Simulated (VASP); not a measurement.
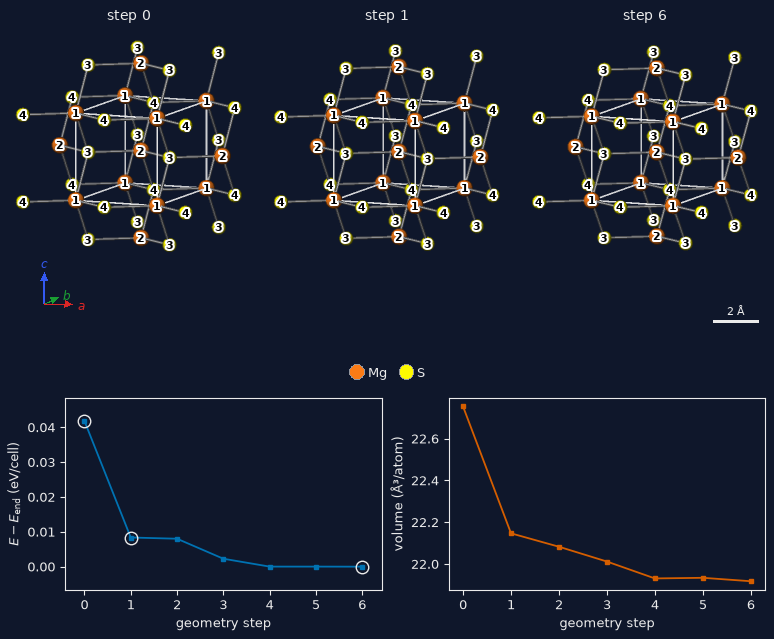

Frames of a relaxation of crystalline MgS (a generated structure, set up in Imm2), marked on the history of the run. A ball-and-stick model of the cell of the calculation, seen slightly off an axis.

The run lets the atoms and part of the cell move.

Computed with Kohn-Sham DFT of a periodic cell, LDA, VASP PAW LDA potentials, recommended (VASP).

The input:
```
SYSTEM = MgS
  PREC = Accurate
  ENCUT = 220
  EDIFF = 1E-6
  ISMEAR = 0
  SIGMA = 0.02
  LREAL = .False.
  LASPH = .True.
  NELM = 80
  ALGO = Normal
  ISIF = 3
  LWAVE = .False.
  LCHARG = .False.
  IBRION = 2
  NSW = 40
  EDIFFG = -0.005
  LATTICE_CONSTRAINTS = .FALSE. .FALSE. .TRUE.
```

Launched with:
```bash
cat potpaw_LDA.64/Mg/POTCAR potpaw_LDA.64/S/POTCAR > POTCAR
mpirun -np 1 vasp_std > vasp.out
```

**Describe the path.**

The largest moves relative to the cell, 0.021 Å, are those of Mg1, Mg2, S3 and S4. Mg1 goes along −b. Largest moves by element: Mg 0.021 Å, S 0.021 Å. The drawn cell changes as follows: a unchanged at 4.010 Å, b unchanged at 5.671 Å, c 4.003 → 3.856 Å (−3.7 %); the volume changes by −3.7 %. Some distances before and after: Mg1–S3 2.453 → 2.418 Å, Mg1–S4 2.455 → 2.432 Å. Among the angles between lasting bonds that change: S3–Mg1–S3 109.4° → 105.8°, Mg1–S3–Mg1 109.4° → 105.8°. The space group (tolerance 0.01 Å) goes from F-43m (No. 216) to Imm2 (No. 44). After 6 geometry steps the energy has fallen by 41.8 meV per cell of the calculation. Largest force component: 0.0091 eV/Å at the start, 0.0029 eV/Å at the end. The pressure goes from −4.24 to −1.95 GPa. It ran on 1 thread of Intel(R) Xeon(R) 6975P-C (Granite Rapids), on a shared host. From step 0 to 1: volume −2.7 %, energy −33.4 meV per cell of the calculation. From step 1 to 6: Mg and S atoms move most (0.02 Å), volume −1.0 %, energy −8.4 meV per cell of the calculation.

Timing: the LDA cell relaxation behind this (4 atoms in its input) took 5.9 s (wall time) on one MPI rank of Intel Xeon 6975P-C (Granite Rapids). The machine was shared with other jobs, which can slow a run.

A second look at the settings:

There is a fault in the input of the VASP run above. ENCUT = 220 eV lies below the default cutoff (ENMAX) of the S potential. An incomplete basis shows most in the stress, where it acts as a false pressure (Pulay stress), and so also in a relaxed cell. The usual choice for stresses is about 1.3 times the largest ENMAX.

So the calculation was run again with this line in the INCAR, all else as before:

```
ENCUT = 340
```

|  | first run | second run |
| --- | --- | --- |
| relaxed volume per atom (Å³) | 21.92 | 22.26 |
| relaxed length of the third cell vector (Å) | 3.856 | 3.915 |

With the change the relaxed volume per atom grows by 0.34 Å³ (1.6 %). As far as this setting goes, the second run's values are the better ones. The other settings and the input cell are as before, and weren't tested. The table's cell vectors are those of the input file, which needn't be the axes named or drawn above. Both runs hold part of the cell fixed (LATTICE_CONSTRAINTS).

Both runs used VASP 6.6.1, the later one in a build with local bug fixes that don't change this comparison. The second took 6.7 s on one core of an Intel Xeon 6975P-C, on a shared host.
